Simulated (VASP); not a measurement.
## Run report: MgS, workfunction calculation (part 2 of 2)

Continued. System: MgS (slab, 10 atoms in the cell). Method: Kohn-Sham DFT of a periodic cell, PBE, VASP PAW PBE potentials, recommended, no spin polarisation (VASP 6.6.1); cutoff 230 eV, 7×5×1 k-mesh, Gaussian smearing of 0.03 eV. 

Geometry of the input (Å; fractional positions):
```
3.6666  0.0000  0.0000
0.0000  5.1854  0.0000
0.0000  0.0000  21.3332
Mg 0.0000  0.0000  0.3372
Mg 0.5000  0.5000  0.4069
Mg 0.0000  0.0000  0.5000
Mg 0.5000  0.5000  0.5931
Mg 0.0000  0.0000  0.6628
S  0.0000  0.5000  0.3240
S  0.5000  1.0000  0.4138
S  0.0000  0.5000  0.5000
S  0.5000  0.0000  0.5862
S  0.0000  0.5000  0.6760
```

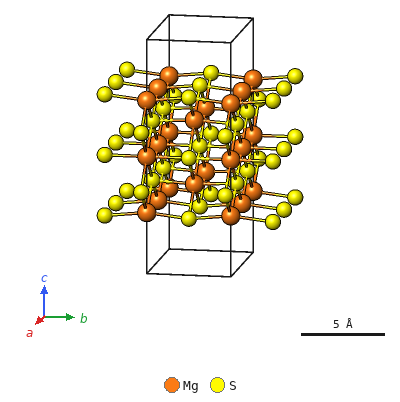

Figure 1. The structure (ball-and-stick view of the 2 × 1 repeat of the cell, with the vacuum cut short, seen slightly off an axis; bonded neighbours outside the cell are drawn too).

**Parts of OUTCAR, continued**
```
   AEXX    =    0.0000 exact exchange contribution
   IVDW    =     0    specifies the selected vdW correction
   LEPSILON=     F    determine dielectric tensor
   LRPA    =     F    only Hartree local field effects (RPA)
 non-spin polarized calculation
 Gauss-broadening in eV      SIGMA  =   0.03
  energy-cutoff  :      230.00
  volume of cell :      405.60
 maximum number of plane-waves:      3243
 NGX is ok and might be reduce to    18
   NGX =  9   NGY = 13   NGZ = 53

 number of electron      40.0000000 magnetization

 dipolmoment           0.000000      0.000000      0.000878 electrons x Angstroem

 Free energy of the ion-electron system (eV)
  ---------------------------------------------------
  ext. energy  EPLUGINS =         0.00000000
  ---------------------------------------------------
  free energy    TOTEN  =       -40.22349620 eV

  energy without entropy =      -40.22349620  energy(sigma->0) =      -40.22349620

 E-fermi :  -0.7292     XC(G=0):  -4.9270

 val. band max:       -0.8755685854   @ k =   0.0000   0.0000   0.0000
 cond. band min:       0.5213462176   @ k =   0.0000   0.0000   0.0000
 fundamental gap:      1.3969148030
 Fermi energy:        -0.7292391264

 k-point     1 :       0.0000    0.0000    0.0000
  band No.  band energies     occupation
      1     -14.1213      2.00000
      2     -13.7007      2.00000
      3     -12.4134      2.00000
      4     -12.0706      2.00000
      5     -12.0363      2.00000
      6      -5.4378      2.00000
      7      -5.2041      2.00000
      8      -4.7838      2.00000
      9      -4.4703      2.00000
     10      -3.7447      2.00000
     11      -3.4029      2.00000
     12      -3.1944      2.00000
     13      -2.8940      2.00000
     14      -2.8028      2.00000
     15      -2.4978      2.00000
     16      -1.8786      2.00000
     17      -1.7574      2.00000
     18      -1.3719      2.00000
     19      -0.8885      2.00000
     20      -0.8756      2.00000
     21       0.5213      0.00000
     22       1.1603      0.00000
     23       2.1796      0.00000
     24       3.1909      0.00000
     25       3.2400      0.00000
     26       3.6594      0.00000

 k-point     2 :       0.1429    0.0000    0.0000
  band No.  band energies     occupation
      1     -14.0036      2.00000
      2     -13.6055      2.00000
      3     -12.3664      2.00000
      4     -12.0202      2.00000
      5     -11.9886      2.00000
      6      -5.2785      2.00000
      7      -5.1572      2.00000
      8      -4.6434      2.00000
      9      -4.4544      2.00000
     10      -3.9059      2.00000
     11      -3.8637      2.00000
     12      -3.3046      2.00000
     13      -3.2649      2.00000
     14      -2.7448      2.00000
     15      -2.4997      2.00000
     16      -1.9745      2.00000
     17      -1.9070      2.00000
     18      -1.8430      2.00000
     19      -1.5278      2.00000
     20      -1.3906      2.00000
     21       0.8757      0.00000
     22       1.3201      0.00000
     23       2.7922      0.00000
     24       3.7055      0.00000
     25       3.8618      0.00000
     26       3.9700      0.00000

 k-point     3 :       0.2857    0.0000    0.0000
  band No.  band energies     occupation
      1     -13.6946      2.00000
      2     -13.3673      2.00000
      3     -12.2945      2.00000
      4     -11.8962      2.00000
      5     -11.8864      2.00000
      6      -5.1560      2.00000
      7      -5.0296      2.00000
      8      -4.9670      2.00000
      9      -4.8190      2.00000
     10      -4.2529      2.00000
     11      -3.9862      2.00000
     12      -3.3592      2.00000
     13      -3.3423      2.00000
     14      -3.0629      2.00000
     15      -2.5854      2.00000
     16      -2.3882      2.00000
     17      -2.3872      2.00000
     18      -2.2622      2.00000
     19      -2.2511      2.00000
     20      -1.6331      2.00000
     21       1.3312      0.00000
     22       1.6222      0.00000
     23       2.7861      0.00000
     24       3.2826      0.00000
     25       3.8157      0.00000
     26       3.9707      0.00000

 k-point     4 :       0.4286    0.0000    0.0000
  band No.  band energies     occupation
      1     -13.3665      2.00000
      2     -13.1426      2.00000
      3     -12.3147      2.00000
      4     -11.8213      2.00000
      5     -11.7738      2.00000
      6      -5.6529      2.00000
      7      -5.6109      2.00000
      8      -5.2746      2.00000
      9      -4.1772      2.00000
     10      -4.1442      2.00000
     11      -4.0510      2.00000
     12      -3.7537      2.00000
     13      -3.1447      2.00000
     14      -3.0441      2.00000
     15      -2.8540      2.00000
     16      -2.8137      2.00000
     17      -2.6740      2.00000
     18      -2.5979      2.00000
     19      -2.1102      2.00000
     20      -1.5663      2.00000
     21       1.2923      0.00000
     22       1.9434      0.00000
     23       2.4146      0.00000
     24       2.7428      0.00000
     25       3.4554      0.00000
     26       3.5995      0.00000

 k-point     5 :       0.0000    0.2000    0.0000
  band No.  band energies     occupation
      1     -14.0295      2.00000
      2     -13.6482      2.00000
      3     -12.4963      2.00000
      4     -12.1017      2.00000
      5     -12.0807      2.00000
      6      -5.6704      2.00000
      7      -5.3469      2.00000
      8      -5.1967      2.00000
      9      -4.2610      2.00000
     10      -3.6071      2.00000
     11      -3.1222      2.00000
     12      -3.0488      2.00000
     13      -2.8599      2.00000
     14      -2.8504      2.00000
     15      -2.3469      2.00000
     16      -2.0523      2.00000
     17      -1.7278      2.00000
     18      -1.4472      2.00000
     19      -0.9392      2.00000
     20      -0.9239      2.00000
     21       1.1272      0.00000
     22       1.4234      0.00000
     23       2.4999      0.00000
     24       3.2935      0.00000
     25       3.3465      0.00000
     26       3.7436      0.00000

 [... the levels of 6 k-points are left out ...]

 k-point    12 :       0.4286    0.4000    0.0000
  band No.  band energies     occupation
      1     -13.2910      2.00000
      2     -13.0926      2.00000
      3     -12.2811      2.00000
      4     -11.7731      2.00000
      5     -11.7227      2.00000
      6      -6.2720      2.00000
      7      -5.7153      2.00000
      8      -5.5379      2.00000
      9      -4.8976      2.00000
     10      -4.7958      2.00000
     11      -3.8124      2.00000
     12      -3.5595      2.00000
     13      -3.4658      2.00000
     14      -3.2948      2.00000
     15      -2.8083      2.00000
     16      -2.6242      2.00000
     17      -2.4295      2.00000
     18      -2.1772      2.00000
     19      -2.0207      2.00000
     20      -1.5150      2.00000
     21       2.3185      0.00000
     22       2.9135      0.00000
     23       3.3955      0.00000
     24       3.4673      0.00000
     25       3.5660      0.00000
     26       4.0529      0.00000

------------------------ aborting loop because EDIFF is reached ----------------------------------------

  FORCE on cell =-STRESS in cart. coord.  units (eV):
  Direction    XX          YY          ZZ          XY          YZ          ZX
  --------------------------------------------------------------------------------------
  -------------------------------------------------------------------------------------
  Total        3.1001594     -9.0066175     -1.8111228      0.0000000      0.0000000      0.0000000
  in kB       12.2460209    -35.5772760     -7.1541635      0.0000000      0.0000000      0.0000000
  external PRESSURE =     -10.1618062 kB  Pullay stress =       0.0000000 kB

 VOLUME and BASIS-vectors are now :
 -----------------------------------------------------------------------------
  energy-cutoff  :      230.00
  volume of cell :      405.60
      direct lattice vectors                 reciprocal lattice vectors
     3.666603220  0.000000000  0.000000000     0.272731992  0.000000000  0.000000000
     0.000000000  5.185360000  0.000000000     0.000000000  0.192850641  0.000000000
     0.000000000  0.000000000 21.333238020     0.000000000  0.000000000  0.046875209

 POSITION                                       TOTAL-FORCE (eV/Angst)
 -----------------------------------------------------------------------------------
      0.00000      0.00000      7.19378         0.000000      0.000000     -0.008638
      1.83330      2.59268      8.68116        -0.000000     -0.000000     -0.008726
      0.00000      0.00000     10.66662        -0.000000      0.000000     -0.000000
      1.83330      2.59268     12.65198        -0.000000      0.000000      0.008726
      0.00000      0.00000     14.13946        -0.000000     -0.000000      0.008638
      0.00000      2.59268      6.91271        -0.000000      0.000000     -0.007138
      1.83330      0.00000      8.82845         0.000000     -0.000000     -0.003098
      0.00000      2.59268     10.66662        -0.000000      0.000000     -0.000000
      1.83330      0.00000     12.50469        -0.000000     -0.000000      0.003098
      0.00000      2.59268     14.42052        -0.000000      0.000000      0.007138
 -----------------------------------------------------------------------------------
    total drift:                               -0.000000      0.000000      0.090742

  FREE ENERGIE OF THE ION-ELECTRON SYSTEM (eV)
  ---------------------------------------------------
  free  energy   TOTEN  =       -40.2234961997 eV

  energy  without entropy=      -40.2234961997  energy(sigma->0) =      -40.22349620

 vacuum level on the upper side and lower side of the slab         4.054         4.046
```

**CONTCAR**
```
MgS
   1.00000000000000
     3.6666032199999998    0.0000000000000000    0.0000000000000000
     0.0000000000000000    5.1853600000000002    0.0000000000000000
     0.0000000000000000    0.0000000000000000   21.3332380199999996
  Mg              S
     5     5
Direct
     0.0000000000000000    0.0000000000000000    0.3372098022704222
     0.5000000000000000    0.5000000000000000    0.4069312499132991
     0.0000000000000000    0.0000000000000000    0.5000000000000000
     0.5000000000000000    0.5000000000000000    0.5930640700867045
     0.0000000000000000    0.0000000000000000    0.6627901977295778
     0.0000000000000000    0.5000000000000000    0.3240349172265127
     0.5000000000000000    0.0000000000000000    0.4138355290434177
     0.0000000000000000    0.5000000000000000    0.5000000000000000
     0.5000000000000000    0.0000000000000000    0.5861597909565859
     0.0000000000000000    0.5000000000000000    0.6759650827734873

  0.00000000E+00  0.00000000E+00  0.00000000E+00
  0.00000000E+00  0.00000000E+00  0.00000000E+00
  0.00000000E+00  0.00000000E+00  0.00000000E+00
  0.00000000E+00  0.00000000E+00  0.00000000E+00
  0.00000000E+00  0.00000000E+00  0.00000000E+00
  0.00000000E+00  0.00000000E+00  0.00000000E+00
  0.00000000E+00  0.00000000E+00  0.00000000E+00
  0.00000000E+00  0.00000000E+00  0.00000000E+00
  0.00000000E+00  0.00000000E+00  0.00000000E+00
  0.00000000E+00  0.00000000E+00  0.00000000E+00
```

**Summary**

```json
{"quantity": "outcome", "value": "converged"}
{"quantity": "electrons treated", "value": "40"}
{"quantity": "free energy", "value": "−40.2235 eV"}
{"quantity": "Fermi energy of the self-consistent step", "value": "−0.729 eV"}
{"quantity": "gap on the k-point mesh", "value": "1.40 eV"}
{"quantity": "largest force (length of the vector)", "value": "0.009 eV/Å"}
{"quantity": "hardware", "value": "4 threads of Intel Xeon (Granite Rapids), 64 GiB of memory available, shared host"}
{"quantity": "wall time", "value": "14 s (CPU time 52 s)"}
{"quantity": "peak memory", "value": "0.23 GiB"}
```

A closer look at the VASP input:

There is a fault in the input of the VASP run above. ENCUT = 230 eV lies below the default cutoff (ENMAX) of the S potential. An incomplete basis shows most in the stress, where it acts as a false pressure (Pulay stress), and so also in a relaxed cell. The usual choice for stresses is about 1.3 times the largest ENMAX.

The run was repeated with this line in the INCAR, all else as before:

```
ENCUT = 340
```

|  | first run | second run |
| --- | --- | --- |
| pressure (GPa) | -1.02 | -0.27 |
| gap on the k mesh (eV) | 1.40 | 1.40 |
| largest force on an atom (eV/Å) | 0.009 | 0.018 |

With the change the pressure rises by 0.75 GPa. As far as this setting goes, the second run's values are the better ones. The other settings and the input cell are as before, and weren't tested.

Both runs used VASP 6.6.1, the later one in a build with local bug fixes that don't change this comparison. The second took 87 s on one core of an Intel Xeon 6975P-C, on a shared host.

Command line:

```sh
cat potpaw_PBE.64/Mg/POTCAR potpaw_PBE.64/S/POTCAR > POTCAR
mpirun -np 4 vasp_std > vasp.out
```
